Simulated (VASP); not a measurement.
Run report: Cd$_{4}$TeO$_{3}$, geometry relaxation (part 1 of 4)

The run: geometry relaxation of Cd$_{4}$TeO$_{3}$ (8 atoms in the cell). Method and program: Kohn-Sham DFT of a periodic cell, PBE, VASP PAW PBE potentials, recommended, no spin polarisation (VASP 6.6.1).

The structure was built on a prototype by a generator; it need not be a known phase.

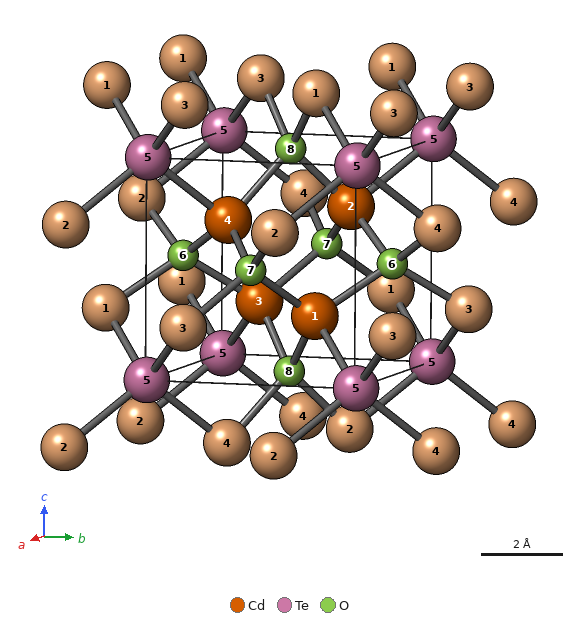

**Figure 1.** The input geometry (ball-and-stick view of the cell of the calculation, seen slightly off an axis; neighbours outside the cell are drawn fainter; atoms are numbered from 1 in the order of the input). An atom can appear more than once, as a periodic image.

### INCAR
```
SYSTEM = Cd4TeO3
ALGO = Fast ; EDIFF = 1E-5
EDIFFG = -0.03 ; ENCUT = 520
GGA = PE ; IBRION = 2
ISIF = 3 ; ISMEAR = 0
ISYM = 0 ; KPAR = 2
LASPH = .TRUE. ; LCHARG = .FALSE.
LREAL = Auto ; LWAVE = .FALSE.
NELM = 80 ; NSW = 110
PREC = Normal ; SIGMA = 0.15
```

### KPOINTS
```
k-points
0
G
  4 4 4
  0 0 0
```

### POSCAR
```
Cd4TeO3
1.0
    5.4845573700     -0.0151476100     -0.0488036900
   -0.0151476100      5.5363401200      0.0177937500
   -0.0488036900      0.0177937500      5.5772134300
Cd Te O
4 1 3
Direct
    0.7148577300      0.7046715000      0.2806182900
    0.2935595400      0.7214987100      0.7240168100
    0.2868708400      0.2840702300      0.2814248800
    0.7049806200      0.2846637600      0.6951238900
    0.9891500100      0.0031336500      0.0003814600
    0.5084931500      0.9987315300      0.5017693600
    0.0078826800      0.5027598400      0.5135770700
    0.4964693900      0.5049227700      0.9988635000
```

Machine: 2 threads of Intel Xeon (Granite Rapids), 64 GiB of memory available, shared host.

Launch command:
```bash
cat potpaw_PBE.64/Cd/POTCAR potpaw_PBE.64/Te/POTCAR potpaw_PBE.64/O/POTCAR > POTCAR
mpirun -np 2 vasp_std > vasp.out
```

### OSZICAR
```
N       E                     dE             d eps       ncg     rms          rms(c)
DAV:   1     0.571894455259E+03    0.57189E+03   -0.36670E+04  3096   0.158E+03
DAV:   2     0.120831124932E+02   -0.55981E+03   -0.54610E+03  3341   0.408E+02
DAV:   3    -0.332576874787E+02   -0.45341E+02   -0.44880E+02  3539   0.110E+02
DAV:   4    -0.340314236560E+02   -0.77374E+00   -0.77176E+00  3429   0.139E+01
DAV:   5    -0.340391901117E+02   -0.77665E-02   -0.77631E-02  3532   0.134E+00    0.189E+01
RMM:   6    -0.275429802508E+02    0.64962E+01   -0.35392E+01  3096   0.201E+01    0.171E+01
RMM:   7    -0.267458754502E+02    0.79710E+00   -0.32365E+00  3096   0.753E+00    0.757E+00
RMM:   8    -0.266597630205E+02    0.86112E-01   -0.84957E-01  3096   0.438E+00    0.258E+00
RMM:   9    -0.266501881638E+02    0.95749E-02   -0.94657E-02  3139   0.142E+00    0.566E-01
RMM:  10    -0.266508051333E+02   -0.61697E-03   -0.32795E-02  3201   0.498E-01    0.297E-01
RMM:  11    -0.266507815920E+02    0.23541E-04   -0.37613E-03  3115   0.245E-01    0.126E-01
RMM:  12    -0.266510700260E+02   -0.28843E-03   -0.10241E-03  3185   0.113E-01    0.316E-02
RMM:  13    -0.266510801595E+02   -0.10133E-04   -0.15749E-04  2366   0.386E-02    0.248E-02
RMM:  14    -0.266510887671E+02   -0.86076E-05   -0.28775E-05  2060   0.199E-02
   1 F= -.26651089E+02 E0= -.26648052E+02  d E =-.266511E+02
       N       E                     dE             d eps       ncg     rms          rms(c)
DAV:   1    -0.271291193008E+02   -0.47804E+00   -0.40642E+01  3126   0.380E+01    0.490E+00
RMM:   2    -0.267867705564E+02    0.34235E+00   -0.15090E+00  3096   0.752E+00    0.179E+00
RMM:   3    -0.267438869831E+02    0.42884E-01   -0.15798E-01  3096   0.200E+00    0.105E+00
RMM:   4    -0.267334202443E+02    0.10467E-01   -0.28865E-02  3097   0.784E-01    0.568E-01
RMM:   5    -0.267326278697E+02    0.79237E-03   -0.49454E-03  3119   0.352E-01    0.120E-01
RMM:   6    -0.267326732188E+02   -0.45349E-04   -0.95524E-04  3177   0.137E-01    0.980E-02
RMM:   7    -0.267326918880E+02   -0.18669E-04   -0.20479E-04  3119   0.642E-02    0.287E-02
RMM:   8    -0.267326990096E+02   -0.71216E-05   -0.51632E-05  2161   0.261E-02
   2 F= -.26732699E+02 E0= -.26729795E+02  d E =-.816102E-01
       N       E                     dE             d eps       ncg     rms          rms(c)
DAV:   1    -0.267769043013E+02   -0.44212E-01   -0.40039E+00  3204   0.121E+01    0.156E+00
RMM:   2    -0.267433294502E+02    0.33575E-01   -0.14394E-01  3096   0.243E+00    0.598E-01
RMM:   3    -0.267391142448E+02    0.42152E-02   -0.15204E-02  3096   0.623E-01    0.361E-01
RMM:   4    -0.267380170634E+02    0.10972E-02   -0.28577E-03  3096   0.247E-01    0.185E-01
RMM:   5    -0.267379635245E+02    0.53539E-04   -0.48518E-04  3116   0.110E-01    0.383E-02
RMM:   6    -0.267379660558E+02   -0.25312E-05   -0.92450E-05  2620   0.429E-02
   3 F= -.26737966E+02 E0= -.26735105E+02  d E =-.868773E-01
       N       E                     dE             d eps       ncg     rms          rms(c)
DAV:   1    -0.268106585858E+02   -0.72695E-01   -0.83824E+00  3108   0.175E+01    0.203E+00
RMM:   2    -0.267585726672E+02    0.52086E-01   -0.26260E-01  3096   0.338E+00    0.791E-01
RMM:   3    -0.267535744545E+02    0.49982E-02   -0.23631E-02  3096   0.797E-01    0.518E-01
RMM:   4    -0.267521208852E+02    0.14536E-02   -0.39788E-03  3098   0.288E-01    0.276E-01
RMM:   5    -0.267519993602E+02    0.12153E-03   -0.88372E-04  3107   0.139E-01    0.435E-02
RMM:   6    -0.267519975285E+02    0.18317E-05   -0.15444E-04  2870   0.525E-02    0.383E-02
RMM:   7    -0.267519979736E+02   -0.44514E-06   -0.37739E-05  2219   0.273E-02
   4 F= -.26751998E+02 E0= -.26749114E+02  d E =-.140319E-01
       N       E                     dE             d eps       ncg     rms          rms(c)
DAV:   1    -0.267716533379E+02   -0.19656E-01   -0.25649E+00  3150   0.964E+00    0.112E+00
RMM:   2    -0.267556988427E+02    0.15954E-01   -0.81248E-02  3096   0.185E+00    0.425E-01
RMM:   3    -0.267541624598E+02    0.15364E-02   -0.73232E-03  3096   0.442E-01    0.277E-01
RMM:   4    -0.267537289302E+02    0.43353E-03   -0.12224E-03  3098   0.159E-01    0.152E-01
RMM:   5    -0.267536815978E+02    0.47332E-04   -0.27474E-04  3109   0.774E-02    0.241E-02
RMM:   6    -0.267536811330E+02    0.46480E-06   -0.49934E-05  2231   0.293E-02
   5 F= -.26753681E+02 E0= -.26750785E+02  d E =-.157151E-01
       N       E                     dE             d eps       ncg     rms          rms(c)
DAV:   1    -0.267717862841E+02   -0.18105E-01   -0.32387E+00  3108   0.104E+01    0.101E+00
RMM:   2    -0.267597014139E+02    0.12085E-01   -0.73017E-02  3096   0.168E+00    0.405E-01
RMM:   3    -0.267579194661E+02    0.17819E-02   -0.71298E-03  3096   0.446E-01    0.244E-01
RMM:   4    -0.267573856577E+02    0.53381E-03   -0.13841E-03  3096   0.176E-01    0.127E-01
RMM:   5    -0.267573701978E+02    0.15460E-04   -0.29160E-04  3125   0.842E-02    0.321E-02
RMM:   6    -0.267573704658E+02   -0.26800E-06   -0.58790E-05  2291   0.323E-02
   6 F= -.26757370E+02 E0= -.26754493E+02  d E =-.368933E-02
       N       E                     dE             d eps       ncg     rms          rms(c)
DAV:   1    -0.267585268204E+02   -0.11566E-02   -0.20179E-01  3210   0.261E+00    0.256E-01
RMM:   2    -0.267577404707E+02    0.78635E-03   -0.45722E-03  3096   0.426E-01    0.103E-01
RMM:   3    -0.267576286052E+02    0.11187E-03   -0.45040E-04  3096   0.112E-01    0.629E-02
RMM:   4    -0.267575984850E+02    0.30120E-04   -0.90117E-05  3093   0.445E-02    0.324E-02
RMM:   5    -0.267576001838E+02   -0.16988E-05   -0.18633E-05  1917   0.212E-02
   7 F= -.26757600E+02 E0= -.26754728E+02  d E =-.391905E-02
       N       E                     dE             d eps       ncg     rms          rms(c)
DAV:   1    -0.267598240754E+02   -0.22256E-02   -0.10299E+00  3102   0.556E+00    0.285E-01
RMM:   2    -0.267599411340E+02   -0.11706E-03   -0.11500E-02  3096   0.614E-01    0.139E-01
RMM:   3    -0.267596383639E+02    0.30277E-03   -0.12386E-03  3096   0.200E-01    0.587E-02
RMM:   4    -0.267595922385E+02    0.46125E-04   -0.25381E-04  3111   0.799E-02    0.294E-02
RMM:   5    -0.267595916341E+02    0.60440E-06   -0.46241E-05  2183   0.304E-02
   8 F= -.26759592E+02 E0= -.26756715E+02  d E =-.199145E-02
       N       E                     dE             d eps       ncg     rms          rms(c)
DAV:   1    -0.267607800236E+02   -0.11878E-02   -0.84958E-01  3102   0.505E+00    0.257E-01
RMM:   2    -0.267608741178E+02   -0.94094E-04   -0.94856E-03  3096   0.557E-01    0.127E-01
RMM:   3    -0.267606251514E+02    0.24897E-03   -0.10299E-03  3096   0.182E-01    0.540E-02
RMM:   4    -0.267605872035E+02    0.37948E-04   -0.21201E-04  3111   0.729E-02    0.272E-02
RMM:   5    -0.267605866901E+02    0.51342E-06   -0.38724E-05  2130   0.279E-02
   9 F= -.26760587E+02 E0= -.26757707E+02  d E =-.298651E-02
       N       E                     dE             d eps       ncg     rms          rms(c)
DAV:   1    -0.267611397947E+02   -0.55259E-03   -0.33984E+00  3096   0.101E+01    0.514E-01
RMM:   2    -0.267615391350E+02   -0.39934E-03   -0.37974E-02  3096   0.112E+00    0.253E-01
RMM:   3    -0.267605489386E+02    0.99020E-03   -0.40902E-03  3096   0.363E-01    0.107E-01
RMM:   4    -0.267603951679E+02    0.15377E-03   -0.83925E-04  3111   0.145E-01    0.541E-02
RMM:   5    -0.267603934021E+02    0.17659E-05   -0.15606E-04  3134   0.558E-02    0.315E-02
RMM:   6    -0.267603944700E+02   -0.10679E-05   -0.28788E-05  2032   0.231E-02
  10 F= -.26760394E+02 E0= -.26757510E+02  d E =-.279429E-02
       N       E                     dE             d eps       ncg     rms          rms(c)
DAV:   1    -0.267611806140E+02   -0.78721E-03   -0.12158E+00  3096   0.603E+00    0.309E-01
RMM:   2    -0.267613230794E+02   -0.14247E-03   -0.13585E-02  3096   0.664E-01    0.151E-01
RMM:   3    -0.267609646526E+02    0.35843E-03   -0.14611E-03  3096   0.218E-01    0.631E-02
RMM:   4    -0.267609135355E+02    0.51117E-04   -0.29450E-04  3107   0.870E-02    0.314E-02
RMM:   5    -0.267609135825E+02   -0.46947E-07   -0.54259E-05  2265   0.329E-02
  11 F= -.26760914E+02 E0= -.26758032E+02  d E =-.331340E-02
       N       E                     dE             d eps       ncg     rms          rms(c)
DAV:   1    -0.267632762748E+02   -0.23627E-02   -0.19244E+00  3096   0.743E+00    0.384E-01
RMM:   2    -0.267628860401E+02    0.39023E-03   -0.17603E-02  3096   0.796E-01    0.186E-01
RMM:   3    -0.267622677551E+02    0.61828E-03   -0.22176E-03  3096   0.267E-01    0.767E-02
RMM:   4    -0.267621813769E+02    0.86378E-04   -0.44035E-04  3101   0.108E-01    0.409E-02
RMM:   5    -0.267621789825E+02    0.23945E-05   -0.69549E-05  2642   0.401E-02
  12 F= -.26762179E+02 E0= -.26759294E+02  d E =-.126540E-02
       N       E                     dE             d eps       ncg     rms          rms(c)
DAV:   1    -0.267623579512E+02   -0.17657E-03   -0.13176E-01  3216   0.194E+00    0.980E-02
RMM:   2    -0.267623300231E+02    0.27928E-04   -0.12139E-03  3096   0.207E-01    0.487E-02
RMM:   3    -0.267622881277E+02    0.41895E-04   -0.15826E-04  3097   0.708E-02    0.214E-02
RMM:   4    -0.267622819755E+02    0.61521E-05   -0.32878E-05  2049   0.289E-02
  13 F= -.26762282E+02 E0= -.26759397E+02  d E =-.136839E-02
       N       E                     dE             d eps       ncg     rms          rms(c)
DAV:   1    -0.267625509350E+02   -0.26281E-03   -0.52538E-01  3108   0.388E+00    0.197E-01
RMM:   2    -0.267624415407E+02    0.10939E-03   -0.47864E-03  3096   0.413E-01    0.974E-02
RMM:   3    -0.267622701377E+02    0.17140E-03   -0.60818E-04  3096   0.140E-01    0.410E-02
RMM:   4    -0.267622466445E+02    0.23493E-04   -0.12264E-04  3104   0.564E-02    0.220E-02
RMM:   5    -0.267622458932E+02    0.75131E-06   -0.19477E-05  1929   0.211E-02
  14 F= -.26762246E+02 E0= -.26759359E+02  d E =-.133231E-02
       N       E                     dE             d eps       ncg     rms          rms(c)
DAV:   1    -0.267624536477E+02   -0.20700E-03   -0.26097E-01  3108   0.273E+00    0.142E-01
RMM:   2    -0.267624007685E+02    0.52879E-04   -0.23817E-03  3096   0.291E-01    0.684E-02
RMM:   3    -0.267623159067E+02    0.84862E-04   -0.30111E-04  3096   0.989E-02    0.275E-02
RMM:   4    -0.267623063882E+02    0.95185E-05   -0.58436E-05  2885   0.395E-02
  15 F= -.26762306E+02 E0= -.26759420E+02  d E =-.139281E-02
       N       E                     dE             d eps       ncg     rms          rms(c)
DAV:   1    -0.267636585543E+02   -0.13426E-02   -0.17255E+00  3096   0.673E+00    0.324E-01
RMM:   2    -0.267632456224E+02    0.41293E-03   -0.14534E-02  3096   0.708E-01    0.140E-01
RMM:   3    -0.267630625311E+02    0.18309E-03   -0.16646E-03  3096   0.227E-01    0.804E-02
RMM:   4    -0.267630092481E+02    0.53283E-04   -0.29983E-04  3099   0.873E-02    0.419E-02
RMM:   5    -0.267630063149E+02    0.29332E-05   -0.60179E-05  2840   0.391E-02
  16 F= -.26763006E+02 E0= -.26760127E+02  d E =-.699927E-03
```

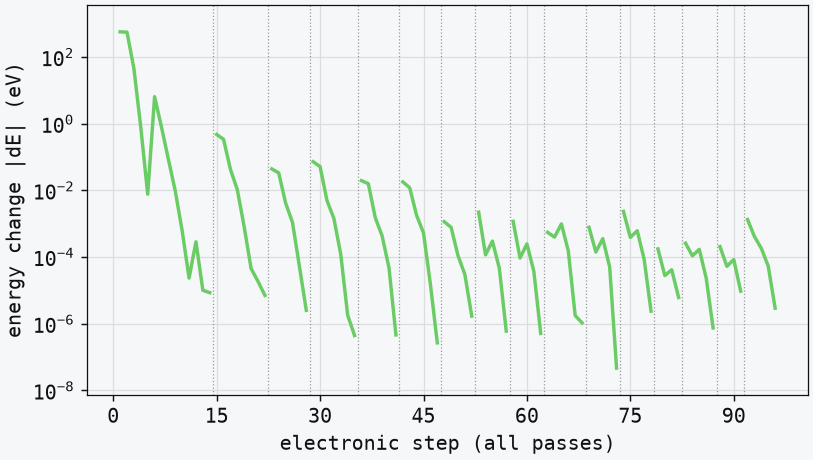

**Figure 2.** Convergence of the self-consistent field: energy change |dE| against the electronic step. Each stretch between dotted lines is the SCF of one geometry step of a relaxation. The 16 ionic steps take 4 to 14 electronic steps each. The density is held fixed in the first few steps, and dE rises again when its update begins.

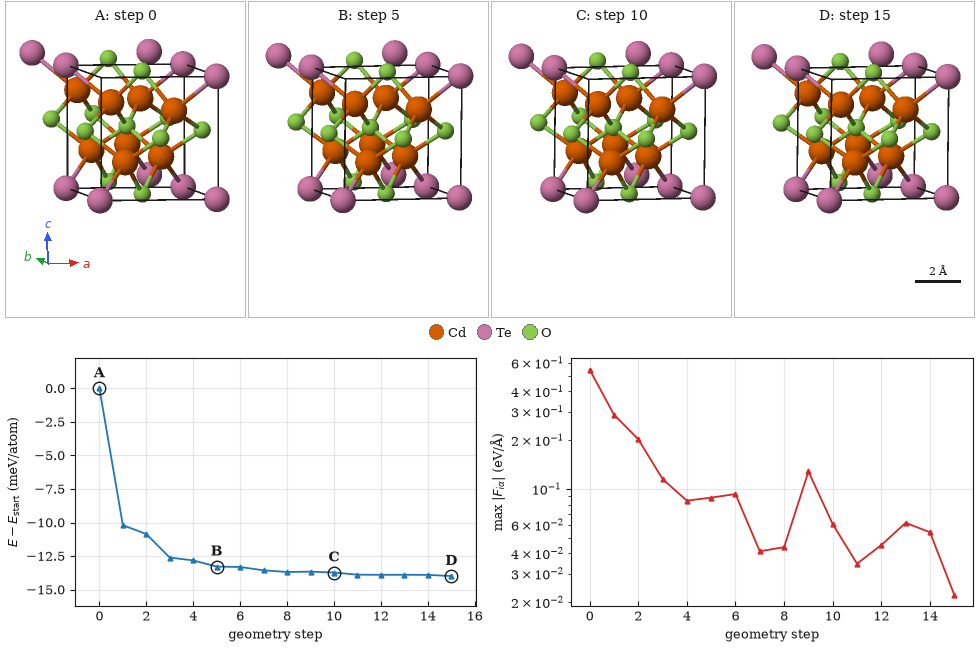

**Figure 3.** Frames of the relaxation (ball-and-stick view of the cell of the calculation, repeated 1 × 2 × 1, seen slightly off an axis) above the curves, on which the letters mark them (steps are counted from 0).

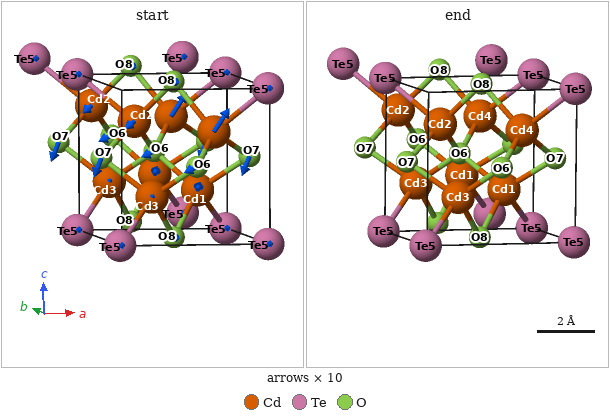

**Figure 4.** Before (left) and after (right) the relaxation, at one scale (ball-and-stick view of the cell of the calculation, repeated 1 × 2 × 1, seen slightly off an axis). The blue arrows give the displacements (without the part carried along by the change of the cell), magnified 10 times. After 15 geometry steps the energy has fallen by 14.0 meV per atom. The largest force component goes from 0.55 to 0.022 eV/Å. The largest move relative to the cell is that of Cd4, 0.10 Å. Largest moves by element: Cd 0.10 Å, O 0.08 Å, Te 0.02 Å. Cell: a 5.485 → 5.493 Å (+0.1 %), b 5.536 → 5.499 Å (−0.7 %), c 5.577 → 5.499 Å (−1.4 %), α 89.6° → 90.6°, β 91.0° → 89.7°, γ 90.3° → 90.0°. Volume −1.9 %. Among the contacts that change: Cd4–O8 2.403 → 2.293 Å, Cd4–O6 2.189 → 2.287 Å, Cd3–O7 2.365 → 2.298 Å, Cd2–Te5 2.783 → 2.717 Å. Among the angles that change: Cd2–O7–Cd4 122.9° → 118.3°, Cd1–O6–Cd4 121.7° → 117.2°, Cd1–O7–Cd3 112.9° → 117.4°. The space group stays P1 (No. 1). (Atoms are counted from 1 in the order of the input.)

### Parts of OUTCAR
```
SYSTEM = Cd4TeO3
   EDIFF = 1E-5
   EDIFFG = -0.03
   ENCUT = 520
   GGA = PE
   IBRION = 2
   ISIF = 3
   ISMEAR = 0
   ISYM = 0
   LASPH = .TRUE.
   LREAL = Auto
   NELM = 80
   NSW = 110
   PREC = Normal

 ion  position               nearest neighbor table
   1  0.715  0.705  0.281-   8 2.25   7 2.33   6 2.36   5 2.73   4 3.27   3 3.30   2 3.42
   2  0.294  0.721  0.724-   8 2.23   7 2.29   6 2.30   5 2.78   4 3.32   1 3.42   3 3.47
   3  0.287  0.284  0.281-   8 2.31   6 2.33   7 2.37   5 2.73   4 3.22   1 3.30   2 3.47
   4  0.705  0.285  0.695-   6 2.19   7 2.29   8 2.40   5 2.77   3 3.22   1 3.27   2 3.32
   5  0.989  0.003  0.000-   3 2.73   1 2.73   4 2.77   2 2.78
   6  0.508  0.999  0.502-   4 2.19   2 2.30   3 2.33   1 2.36
   7  0.008  0.503  0.514-   2 2.29   4 2.29   1 2.33   3 2.37
   8  0.496  0.505  0.999-   2 2.23   1 2.25   3 2.31   4 2.40

IMPORTANT INFORMATION: All symmetrisations will be switched off!
NOSYMM: (Re-)initialisation of all symmetry stuff for point group C_1.

----------------------------------------------------------------------------------------

                                     Primitive cell

  volume of cell :     169.3324

  direct lattice vectors                    reciprocal lattice vectors
     5.484557370 -0.015147610 -0.048803690     0.182345668  0.000493781  0.001594050
    -0.015147610  5.536340120  0.017793750     0.000493781  0.180627930 -0.000571961
    -0.048803690  0.017793750  5.577213430     0.001594050 -0.000571961  0.179316783

  length of vectors
     5.484795420  5.536389436  5.577455339     0.182353304  0.180629511  0.179324781

  position of ions in fractional coordinates (direct lattice)
     0.714857730  0.704671500  0.280618290
     0.293559540  0.721498710  0.724016810
     0.286870840  0.284070230  0.281424880
     0.704980620  0.284663760  0.695123890
     0.989150010  0.003133650  0.000381460
     0.508493150  0.998731530  0.501769360
     0.007882680  0.502759840  0.513577070
     0.496469390  0.504922770  0.998863500

  ion indices of the primitive-cell ions
   primitive index   ion index
                 1           1
                 2           2
                 3           3
                 4           4
                 5           5
                 6           6
                 7           7
                 8           8

----------------------------------------------------------------------------------------

 KPOINTS: k-points

Automatic generation of k-mesh.
 Grid dimensions read from file:
 generate k-points for:    4    4    4

 Generating k-lattice:

  Cartesian coordinates                     Fractional coordinates (reciprocal lattice)
     0.045586417  0.000123445  0.000398512     0.250000000  0.000000000  0.000000000
     0.000123445  0.045156983 -0.000142990     0.000000000  0.250000000  0.000000000
     0.000398512 -0.000142990  0.044829196    -0.000000000  0.000000000  0.250000000

  Length of vectors
     0.045588326  0.045157378  0.044831195

  Shift w.r.t. Gamma in fractional coordinates (k-lattice)
     0.000000000  0.000000000  0.000000000

 Subroutine IBZKPT returns following result:
 ===========================================

 Found     36 irreducible k-points:
```

(Continued in part 2 of 4.)

Cost: the PBE cell relaxation behind this (8 atoms in its input) needed 2.9 min on 2 MPI ranks of Intel Xeon 6975P-C (Granite Rapids). The machine was shared, so the time is rough.

Refining the calculation:

The output of the VASP run above holds a warning:

```
You have a (more or less) 'small supercell' and for smaller cells
it is recommended to use the reciprocal-space projection scheme!
The real-space optimization is not efficient for small cells and it
is also less accurate ...
Therefore, set LREAL=.FALSE. in the INCAR file.
```

LREAL = Auto evaluates the projectors on a real-space grid. That approximation is meant to save time in large cells, and LREAL = .FALSE. avoids its error.

The run was repeated with this line in the INCAR, all else as before:

```
LREAL = .FALSE.
```

The warning no longer appears.

|  | first run | second run |
| --- | --- | --- |
| energy per atom, σ → 0 (eV) | -3.3450 | -3.3450 |
| relaxed length of the first cell vector (Å) | 5.493 | 5.501 |
| relaxed length of the second cell vector (Å) | 5.499 | 5.499 |
| relaxed length of the third cell vector (Å) | 5.499 | 5.497 |

Here the values hardly move, which could only be known by checking. The table's cell vectors are those of the input file, which needn't be the axes named or drawn above.

Both runs used VASP 6.6.1, the later one in a build with local bug fixes that don't change this comparison. The second took 9.5 min on one core of an Intel Xeon 6975P-C, on a shared host.
